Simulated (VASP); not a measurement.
# BeSi with PBEsol: from relaxation to properties, part 2 of 3

Aim: relax BeSi, then compute properties on the relaxed cell. The cell is invented: other elements were put on sites of a known structure type. It may not be a known or stable phase.

VASP 6.6.1; PBEsol; plane waves and PAW (Be, Si); invented cell.

Still holding for the runs below: The k-mesh is coarse for a metal.

So far. Step 3 (Second relaxation): It ends with forces that vanish by symmetry and a pressure of -0.02 GPa. The volume moved by under 0.01 %: the run met its threshold at the first step. Step 4 (Single point with fields (PBEsol)): In this run the pressure is -0.02 GPa, small enough to go on.

## Step 5: Band structure (PBEsol)

Levels along the symmetry lines show where the bands peak and cross; KPOINTS_OPT computes them in the converged potential.

INCAR

```
SYSTEM = BeSi
PREC = Accurate
ENCUT = 400
EDIFF = 1E-06
NELM = 100
ISMEAR = 0
SIGMA = 0.05
LREAL = .FALSE.
ALGO = Normal
GGA = PS
LORBIT = 11
LWAVE = .FALSE.
LCHARG = .FALSE.
```

POSCAR

```
BeSi
1.0
    2.8238981152      0.0000000000      0.0000000000
    0.0000000000      2.8238981152      0.0000000000
    0.0000000000      0.0000000000      2.8238981152
Be Si
1 1
Direct
    0.5000000000      0.5000000000      0.5000000000
    0.0000000000      0.0000000000      0.0000000000
```

KPOINTS

```
Automatic mesh
0
Gamma
9 9 9
0 0 0
```

KPOINTS_OPT

```
Line mode
16
Line-mode
Reciprocal
  0.00000000   0.00000000   0.00000000 GAMMA
  0.00000000   0.50000000   0.00000000 X

  0.00000000   0.50000000   0.00000000 X
  0.50000000   0.50000000   0.00000000 M

  0.50000000   0.50000000   0.00000000 M
  0.00000000   0.00000000   0.00000000 GAMMA

  0.00000000   0.00000000   0.00000000 GAMMA
  0.50000000   0.50000000   0.50000000 R

  0.50000000   0.50000000   0.50000000 R
  0.00000000   0.50000000   0.00000000 X

  0.50000000   0.50000000   0.00000000 M
  0.50000000   0.50000000   0.50000000 R
```

PAW data sets: Be and Si (PBE family, release 64).

Started as:

```bash
> mpirun -np 1 vasp_std
```

Output:

```text
[... set-up lines as in an earlier step ...]
 entering main loop
       N       E                     dE             d eps       ncg     rms          rms(c)
[... 11 cycles as in an earlier step ...]
   1 F= -.87652006E+01 E0= -.87634415E+01  d E =-.351829E-02
 Start KPOINTS_OPT (optional k-point list driver)
k-point batch [1-35\96]
       N       E                     dE             ncg
DAV:   1     0.114048448046E+04   -0.45080E+04      497
DAV:   2     0.864896454789E+03   -0.27559E+03      721
DAV:   3     0.860078875180E+03   -0.48176E+01      644
DAV:   4     0.860050130760E+03   -0.28744E-01      749
DAV:   5     0.860050042124E+03   -0.88636E-04      616
DAV:   6     0.860050041253E+03   -0.87076E-06      833
[...]
k-point batch [71-96\96]
       N       E                     dE             ncg
DAV:   1     0.322249886929E+04   -0.56841E+04      378
DAV:   2     0.307369374300E+04   -0.14881E+03      469
DAV:   3     0.306989531150E+04   -0.37984E+01      483
DAV:   4     0.306982471492E+04   -0.70597E-01      567
DAV:   5     0.306982448299E+04   -0.23193E-03      434
DAV:   6     0.306982448012E+04   -0.28651E-05      560
DAV:   7     0.306982448011E+04   -0.18298E-07      392
```

Elapsed: 9 s, on 1 MPI rank of AMD EPYC 7R43, shared host; peak memory 0.08 GiB.

Parts of OUTCAR (step 5):

```text
   NELECT =       6.0000    total number of electrons

 E-fermi :   9.1680

[... 20 parts as in an earlier step ...]

[... 2 further parts left out ...]
```

Electronic bands along the path, in eV, zero at the Fermi level; # counts the bands kept:

```
    point      #1     #2     #3     #4     #5
        Γ  -13.72   1.42   1.42   1.42   4.46
        X  -10.46  -8.31   5.41   5.41   5.74
        M   -5.98  -5.96  -5.96  -2.25   8.35
        Γ  -13.72   1.42   1.42   1.42   4.46
        R   -1.86  -1.86  -1.86  -1.40  -1.25
        X  -10.46  -8.31   5.41   5.41   5.74
jump to M   -5.98  -5.96  -5.96  -2.25   8.35
        R   -1.86  -1.86  -1.86  -1.40  -1.25
```

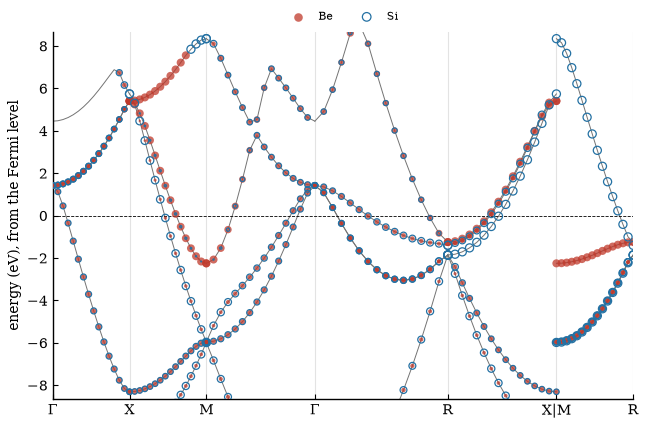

Electronic bands along the path; dots are coloured as in the legend, and their area grows with the weight.

There is no gap at this level.

Of the bands kept, 4 cross the Fermi level on this path.

## Step 6: Zone-centre phonons (PBEsol)

Zone-centre modes test whether the atoms sit at a minimum within this cell. IBRION = 8 takes the force constants from linear response, which needs tightly converged orbitals.

Edit INCAR of step 5 so:

```diff
@@ -3,3 +3,3 @@
 ENCUT = 400
-EDIFF = 1E-06
+EDIFF = 1E-08
 NELM = 100
@@ -13 +13,3 @@
 LCHARG = .FALSE.
+IBRION = 8
+ISIF = 2
```

POSCAR is that of step 5.

KPOINTS is that of step 5.

Started as:

```bash
> mpirun -np 1 vasp_std
```

Output:

```text
[... set-up lines as in an earlier step ...]
 entering main loop
       N       E                     dE             d eps       ncg     rms          rms(c)
[... 10 cycles as in an earlier step ...]
DAV:  11    -0.876520065043E+01    0.42331E-07   -0.68300E-07   637   0.722E-03    0.153E-03
DAV:  12    -0.876520060417E+01    0.46259E-07   -0.49154E-09   693   0.505E-04    0.788E-04
DAV:  13    -0.876520060758E+01   -0.34025E-08   -0.32068E-08   630   0.919E-04
   1 F= -.87652006E+01 E0= -.87634419E+01  d E =-.351743E-02
 Linear response reoptimize wavefunctions to high precision
DAV:   1    -0.876520060597E+01    0.16109E-08   -0.40825E-10   469   0.189E-04
DAV:   2    -0.876520060597E+01   -0.51159E-12   -0.62970E-12   385   0.237E-05
 Linear response DOF=           2
 Linear response progress:
  Degree of freedom:   1/  2
       N       E                     dE             d eps       ncg     rms          rms(c)
RMM:   1    -0.792473860440E-02   -0.79247E-02    0.58304E-03  2245   0.554E-01
RMM:   2    -0.803514650313E-02   -0.11041E-03   -0.18221E-04  1677   0.102E-01    0.640E-02
RMM:   3    -0.797410188884E-02    0.61045E-04   -0.98723E-05  1705   0.584E-02    0.303E-02
RMM:   4    -0.806930610193E-02   -0.95204E-04   -0.65365E-05  1706   0.465E-02    0.504E-03
RMM:   5    -0.807739218990E-02   -0.80861E-05   -0.75587E-07  1738   0.759E-03    0.482E-04
RMM:   6    -0.807925329745E-02   -0.18611E-05   -0.41378E-08  1748   0.116E-03    0.241E-04
RMM:   7    -0.807870889491E-02    0.54440E-06   -0.14429E-09  1753   0.262E-04    0.439E-05
RMM:   8    -0.807893977684E-02   -0.23088E-06   -0.13180E-11  1793   0.886E-05    0.326E-06
RMM:   9    -0.807893080790E-02    0.89689E-08    0.14429E-09  1813   0.192E-05    0.907E-07
 first order change of Fermi-energy   0.14950E-03
 force on displaced ion       1 direction 1 :  -2.721   0.000  -0.000
 Linear response progress:
  Degree of freedom:   2/  2
       N       E                     dE             d eps       ncg     rms          rms(c)
RMM:   1    -0.138609028801E-01   -0.13861E-01    0.15996E-02  2105   0.833E-01
RMM:   2    -0.137248955597E-01    0.13601E-03   -0.24328E-04  1678   0.139E-01    0.586E-02
RMM:   3    -0.137565308471E-01   -0.31635E-04   -0.44938E-05  1687   0.436E-02    0.317E-02
RMM:   4    -0.138685958307E-01   -0.11206E-03   -0.36636E-05  1688   0.366E-02    0.547E-03
RMM:   5    -0.138492719251E-01    0.19324E-04   -0.11886E-06  1743   0.731E-03    0.862E-04
RMM:   6    -0.138508781798E-01   -0.16063E-05   -0.19411E-08  1750   0.118E-03    0.458E-04
RMM:   7    -0.138502622237E-01    0.61596E-06   -0.10049E-09  1771   0.215E-04    0.309E-05
RMM:   8    -0.138504975985E-01   -0.23537E-06   -0.91193E-10  1794   0.509E-05    0.497E-06
RMM:   9    -0.138504794921E-01    0.18106E-07   -0.64991E-10  1777   0.120E-05    0.205E-06
RMM:  10    -0.138504771453E-01    0.23468E-08    0.85726E-10  1392   0.645E-06    0.321E-07
 first order change of Fermi-energy  -0.20613E-03
 force on displaced ion       2 direction 1 :  -2.725  -0.000   0.000
 Linear response finished
```

Elapsed: 20 s, on 1 MPI rank; peak memory 0.1 GiB.

From OUTCAR (step 6):

```text
   NELECT =       6.0000    total number of electrons

  Total       -0.0027141     -0.0027141     -0.0027141     -0.0000000     -0.0000000      0.0000000
  in kB       -0.1931025     -0.1931025     -0.1931025     -0.0000000     -0.0000000      0.0000000
  external PRESSURE =      -0.1931025 kB  Pullay stress =       0.0000000 kB

 POSITION                                       TOTAL-FORCE (eV/Angst)
 -----------------------------------------------------------------------------------
      1.41195      1.41195      1.41195         0.000000      0.000000      0.000000
      0.00000      0.00000      0.00000         0.000000      0.000000      0.000000
 -----------------------------------------------------------------------------------
    total drift:                               -0.000000     -0.000000      0.000000

 Eigenvectors and eigenvalues of the dynamical matrix
 ----------------------------------------------------

   1 f  =    9.874638 THz    62.044183 2PiTHz  329.382482 cm-1    40.838205 meV
             X         Y         Z           dx          dy          dz
      1.411949  1.411949  1.411949     0.000000    0.869955    0.000000
      0.000000  0.000000  0.000000     0.000000   -0.493132    0.000000

   2 f  =    9.874638 THz    62.044183 2PiTHz  329.382482 cm-1    40.838205 meV
             X         Y         Z           dx          dy          dz
      1.411949  1.411949  1.411949    -0.000000   -0.000000    0.869955
      0.000000  0.000000  0.000000     0.000000    0.000000   -0.493132

   3 f  =    9.874638 THz    62.044183 2PiTHz  329.382482 cm-1    40.838205 meV
             X         Y         Z           dx          dy          dz
      1.411949  1.411949  1.411949     0.869955   -0.000000    0.000000
      0.000000  0.000000  0.000000    -0.493132    0.000000    0.000000

   4 f/i=    0.002622 THz     0.016473 2PiTHz    0.087454 cm-1     0.010843 meV
             X         Y         Z           dx          dy          dz
      1.411949  1.411949  1.411949    -0.000000   -0.493132   -0.000000
      0.000000  0.000000  0.000000    -0.000000   -0.869955    0.000000

   5 f/i=    0.002622 THz     0.016473 2PiTHz    0.087454 cm-1     0.010843 meV
             X         Y         Z           dx          dy          dz
      1.411949  1.411949  1.411949     0.000000    0.000000   -0.493132
      0.000000  0.000000  0.000000    -0.000000    0.000000   -0.869955

   6 f/i=    0.002622 THz     0.016473 2PiTHz    0.087454 cm-1     0.010843 meV
             X         Y         Z           dx          dy          dz
      1.411949  1.411949  1.411949     0.493132   -0.000000   -0.000000
      0.000000  0.000000  0.000000     0.869955   -0.000000    0.000000

 ELASTIC MODULI CONTR FROM IONIC RELAXATION (kBar)
 Direction    XX          YY          ZZ          XY          YZ          ZX
 --------------------------------------------------------------------------------
 XX           0.0000      0.0000      0.0000      0.0000      0.0000      0.0000
 YY           0.0000      0.0000      0.0000      0.0000      0.0000      0.0000
 ZZ           0.0000      0.0000      0.0000      0.0000      0.0000      0.0000
 XY           0.0000      0.0000      0.0000      0.0000      0.0000      0.0000
 YZ           0.0000      0.0000      0.0000      0.0000      0.0000      0.0000
 ZX           0.0000      0.0000      0.0000      0.0000      0.0000      0.0000
 --------------------------------------------------------------------------------

[... 8 parts as in an earlier step ...]

[... 3 further parts left out ...]
```

Energies printed during the response cycles are not total energies of the cell.

Numbers from this step:

| Item | Value |
| --- | --- |
| pressure of the cell | -0.01931 GPa |
| largest force of the cell | 0 eV/Å |

Modes at Γ, with each element's share of the kinetic energy:

```csv
mode,frequency (cm⁻¹),symmetry,Be %,Si %
1,-0.1,acoustic,24,76
2,-0.1,acoustic,24,76
3,-0.1,acoustic,24,76
4,329.4,T1u,76,24
5,329.4,T1u,76,24
6,329.4,T1u,76,24
```

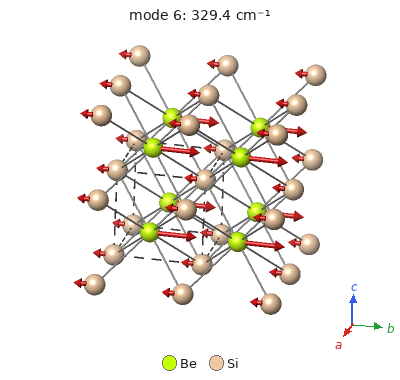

Displacement patterns of mode 6 at Γ; arrows are exaggerated. 2×2×2 cells are drawn. Some periodic images of atoms are drawn too.

The three acoustic modes lie within 0.1 cm⁻¹ of zero, and all others are real. By the characters of their eigenvectors the optical modes sort into (cm⁻¹) infrared active: T1u 329.

## Step 7: Volume scan with PBEsol, volume scale 0.94

An equation of state needs energies on both sides of the minimum, all on one mesh and cutoff.

Edit INCAR of step 6 so:

```diff
@@ -3,3 +3,3 @@
 ENCUT = 400
-EDIFF = 1E-08
+EDIFF = 1E-06
 NELM = 100
@@ -13,3 +13,2 @@
 LCHARG = .FALSE.
-IBRION = 8
 ISIF = 2
```

POSCAR

```
BeSi
1.0
    2.7662513661      0.0000000000      0.0000000000
    0.0000000000      2.7662513661      0.0000000000
    0.0000000000      0.0000000000      2.7662513661
Be Si
1 1
Direct
    0.5000000000      0.5000000000      0.5000000000
    0.0000000000      0.0000000000      0.0000000000
```

KPOINTS is that of step 6.

Started as:

```bash
> mpirun -np 1 vasp_std
```

Output:

```text
[... set-up lines as in an earlier step ...]
 entering main loop
       N       E                     dE             d eps       ncg     rms          rms(c)
DAV:   1    -0.253058422205E+01   -0.25306E+01   -0.23236E+03   511   0.544E+02
DAV:   2    -0.876208978905E+01   -0.62315E+01   -0.60610E+01   707   0.612E+01
DAV:   3    -0.881971139655E+01   -0.57622E-01   -0.57481E-01   665   0.622E+00
DAV:   4    -0.881984851518E+01   -0.13712E-03   -0.13712E-03   742   0.318E-01
DAV:   5    -0.881984859392E+01   -0.78739E-07   -0.78689E-07   651   0.473E-03    0.374E+00
DAV:   6    -0.875803950427E+01    0.61809E-01   -0.72418E-02   707   0.143E+00    0.199E+00
DAV:   7    -0.873894192184E+01    0.19098E-01   -0.48255E-02   721   0.116E+00    0.231E-01
DAV:   8    -0.873815599545E+01    0.78593E-03   -0.97133E-04   623   0.237E-01    0.552E-02
DAV:   9    -0.873812773051E+01    0.28265E-04   -0.21153E-05   651   0.375E-02    0.341E-02
DAV:  10    -0.873812674580E+01    0.98471E-06   -0.18297E-06   476   0.769E-03
   1 F= -.87381267E+01 E0= -.87364337E+01  d E =-.338614E-02
```

The job ended after 3.4 s (1 MPI rank; peak memory 0.07 GiB).

From OUTCAR (step 7):

```text
   ENCUT  =  400.0 eV  29.40 Ry    5.42 a.u.   4.51  4.51  4.51*2*pi/ulx,y,z

   NELECT =       6.0000    total number of electrons

 E-fermi :   9.8935

 k-point     1 :       0.0000    0.0000    0.0000
  band No.  band energies     occupation
      1      -4.3362      2.00000
      2      11.3944      0.00000
      3      11.3944      0.00000
      4      11.3944      0.00000
      5      14.2885      0.00000
      6      14.2885      0.00000
    ...

  Total        0.8598895      0.8598895      0.8598895     -0.0000000     -0.0000000      0.0000000
  in kB       65.0846102     65.0846102     65.0846102     -0.0000000     -0.0000000      0.0000000
  external PRESSURE =      65.0846102 kB  Pullay stress =       0.0000000 kB

 POSITION                                       TOTAL-FORCE (eV/Angst)
 -----------------------------------------------------------------------------------
      1.38313      1.38313      1.38313         0.000000      0.000000      0.000000
      0.00000      0.00000      0.00000         0.000000      0.000000      0.000000
 -----------------------------------------------------------------------------------
    total drift:                                0.000000     -0.000000      0.000000

  FREE ENERGIE OF THE ION-ELECTRON SYSTEM (eV)
  ---------------------------------------------------
  free  energy   TOTEN  =        -8.7381267458 eV

  energy  without entropy=       -8.7347406013  energy(sigma->0) =       -8.73643367

[... 4 parts as in an earlier step ...]

[... 12 further parts left out ...]
```

The scan keeps the cell's shape and the fractional positions fixed.

Numbers from this step:

```yaml
scf_cycles: 10
free_energy_toten: -8.738 eV
energy_at_zero_smearing: -8.736 eV
fermi_energy: 9.893 eV
pressure: 6.508 GPa
```

The pressure here is 6.51 GPa.

## Step 8: Volume scan with PBEsol, volume scale 0.96

INCAR is that of step 7.

POSCAR

```
BeSi
1.0
    2.7857326514      0.0000000000      0.0000000000
    0.0000000000      2.7857326514      0.0000000000
    0.0000000000      0.0000000000      2.7857326514
Be Si
1 1
Direct
    0.5000000000      0.5000000000      0.5000000000
    0.0000000000      0.0000000000      0.0000000000
```

KPOINTS is that of step 7.

Started as:

```bash
> mpirun -np 1 vasp_std
```

Output:

```text
[... set-up lines as in an earlier step ...]
 entering main loop
       N       E                     dE             d eps       ncg     rms          rms(c)
DAV:   1    -0.321260394017E+01   -0.32126E+01   -0.23216E+03   511   0.555E+02
DAV:   2    -0.873899072374E+01   -0.55264E+01   -0.53713E+01   679   0.597E+01
DAV:   3    -0.882957657760E+01   -0.90586E-01   -0.86619E-01   623   0.688E+00
DAV:   4    -0.883019503191E+01   -0.61845E-03   -0.61838E-03   756   0.466E-01
DAV:   5    -0.883019551445E+01   -0.48254E-06   -0.48250E-06   651   0.911E-03    0.360E+00
DAV:   6    -0.877213608174E+01    0.58059E-01   -0.68335E-02   728   0.137E+00    0.192E+00
DAV:   7    -0.875424365036E+01    0.17892E-01   -0.46582E-02   728   0.113E+00    0.224E-01
DAV:   8    -0.875345073245E+01    0.79292E-03   -0.16850E-03   721   0.273E-01    0.426E-02
DAV:   9    -0.875341686577E+01    0.33867E-04   -0.19680E-04   679   0.743E-02    0.491E-02
DAV:  10    -0.875341051265E+01    0.63531E-05   -0.25225E-05   700   0.275E-02    0.461E-03
DAV:  11    -0.875341052540E+01   -0.12754E-07   -0.32313E-07   413   0.466E-03
   1 F= -.87534105E+01 E0= -.87516640E+01  d E =-.349311E-02
```

It took 5.2 s on 1 MPI rank; peak memory 0.07 GiB.

From OUTCAR (step 8):

```text
   ENCUT  =  400.0 eV  29.40 Ry    5.42 a.u.   4.54  4.54  4.54*2*pi/ulx,y,z

   NELECT =       6.0000    total number of electrons

 E-fermi :   9.6405

 k-point     1 :       0.0000    0.0000    0.0000
  band No.  band energies     occupation
      1      -4.4120      2.00000
      2      11.1166      0.00000
      3      11.1166      0.00000
      4      11.1166      0.00000
      5      14.0593      0.00000
      6      14.0593      0.00000
    ...

  Total        0.5739531      0.5739531      0.5739531     -0.0000000     -0.0000000     -0.0000000
  in kB       42.5371770     42.5371770     42.5371770     -0.0000000     -0.0000000     -0.0000000
  external PRESSURE =      42.5371770 kB  Pullay stress =       0.0000000 kB

 POSITION                                       TOTAL-FORCE (eV/Angst)
 -----------------------------------------------------------------------------------
      1.39287      1.39287      1.39287         0.000000      0.000000      0.000000
      0.00000      0.00000      0.00000         0.000000      0.000000      0.000000
 -----------------------------------------------------------------------------------
    total drift:                               -0.000000     -0.000000      0.000000

  FREE ENERGIE OF THE ION-ELECTRON SYSTEM (eV)
  ---------------------------------------------------
  free  energy   TOTEN  =        -8.7534105254 eV

  energy  without entropy=       -8.7499174153  energy(sigma->0) =       -8.75166397

[... 4 parts as in an earlier step ...]

[... 12 further parts left out ...]
```

Numbers from this step:

```
SCF cycles              : 11
free energy (TOTEN)     : -8.753 eV
energy at zero smearing : -8.752 eV
Fermi energy            : 9.640 eV
pressure                : 4.254 GPa
```

The pressure falls from 6.51 to 4.25 GPa.

The run ends at a pressure of 4.25 GPa.

## Step 9: Volume scan with PBEsol, volume scale 0.98

INCAR is that of step 8.

POSCAR

```
BeSi
1.0
    2.8049452078      0.0000000000      0.0000000000
    0.0000000000      2.8049452078      0.0000000000
    0.0000000000      0.0000000000      2.8049452078
Be Si
1 1
Direct
    0.5000000000      0.5000000000      0.5000000000
    0.0000000000      0.0000000000      0.0000000000
```

KPOINTS is that of step 8.

Started as:

```bash
> mpirun -np 1 vasp_std
```

Output:

```text
[... set-up lines as in an earlier step ...]
 entering main loop
       N       E                     dE             d eps       ncg     rms          rms(c)
DAV:   1    -0.195672186410E+01   -0.19567E+01   -0.21846E+03   497   0.546E+02
DAV:   2    -0.874829382316E+01   -0.67916E+01   -0.64549E+01   735   0.637E+01
DAV:   3    -0.883391279218E+01   -0.85619E-01   -0.83549E-01   616   0.699E+00
DAV:   4    -0.883447845306E+01   -0.56566E-03   -0.56492E-03   749   0.451E-01
[...]
DAV:   9    -0.876234487978E+01    0.75376E-04   -0.70371E-04   686   0.135E-01    0.574E-02
DAV:  10    -0.876232099121E+01    0.23889E-04   -0.83915E-05   714   0.509E-02    0.763E-03
DAV:  11    -0.876232101164E+01   -0.20431E-07   -0.78816E-07   469   0.783E-03
   1 F= -.87623210E+01 E0= -.87605123E+01  d E =-.361741E-02
```

It took 4.4 s on 1 MPI rank; peak memory 0.08 GiB.

Parts of OUTCAR (step 9):

```text
  Total        0.2786357      0.2786357      0.2786357      0.0000000     -0.0000000      0.0000000
  in kB       20.2289896     20.2289896     20.2289896      0.0000000     -0.0000000      0.0000000
  external PRESSURE =      20.2289896 kB  Pullay stress =       0.0000000 kB

 POSITION                                       TOTAL-FORCE (eV/Angst)
 -----------------------------------------------------------------------------------
      1.40247      1.40247      1.40247         0.000000      0.000000      0.000000
      0.00000      0.00000      0.00000         0.000000      0.000000      0.000000
 -----------------------------------------------------------------------------------
    total drift:                               -0.000000     -0.000000      0.000000

  FREE ENERGIE OF THE ION-ELECTRON SYSTEM (eV)
  ---------------------------------------------------
  free  energy   TOTEN  =        -8.7623210116 eV

  energy  without entropy=       -8.7587035968  energy(sigma->0) =       -8.76051230

[... 1 part as in an earlier step ...]

[... 2 further parts left out ...]
[key lines of the parts left out:]
E-fermi :   9.3998
```

The pressure falls from 4.25 to 2.02 GPa.

The run ends at a pressure of 2.02 GPa.

(Part 2 of 3 ends here.)

[Lines on the potential files, build, host, timing and source positions are cut from VASP's logs without a mark.]

[Logs are printed without paths, hosts, clocks, repeated set-up lines and the standing remarks that a program may print on its own settings, such as how far it seeks lower states.]

[Hosts, paths, dates, database ids (printed as entryN), source tags and the programs' standing remarks are cut or masked in the printed files.]

[A measured line is paired with the nearest computed mode of its activity, which favours agreement.]
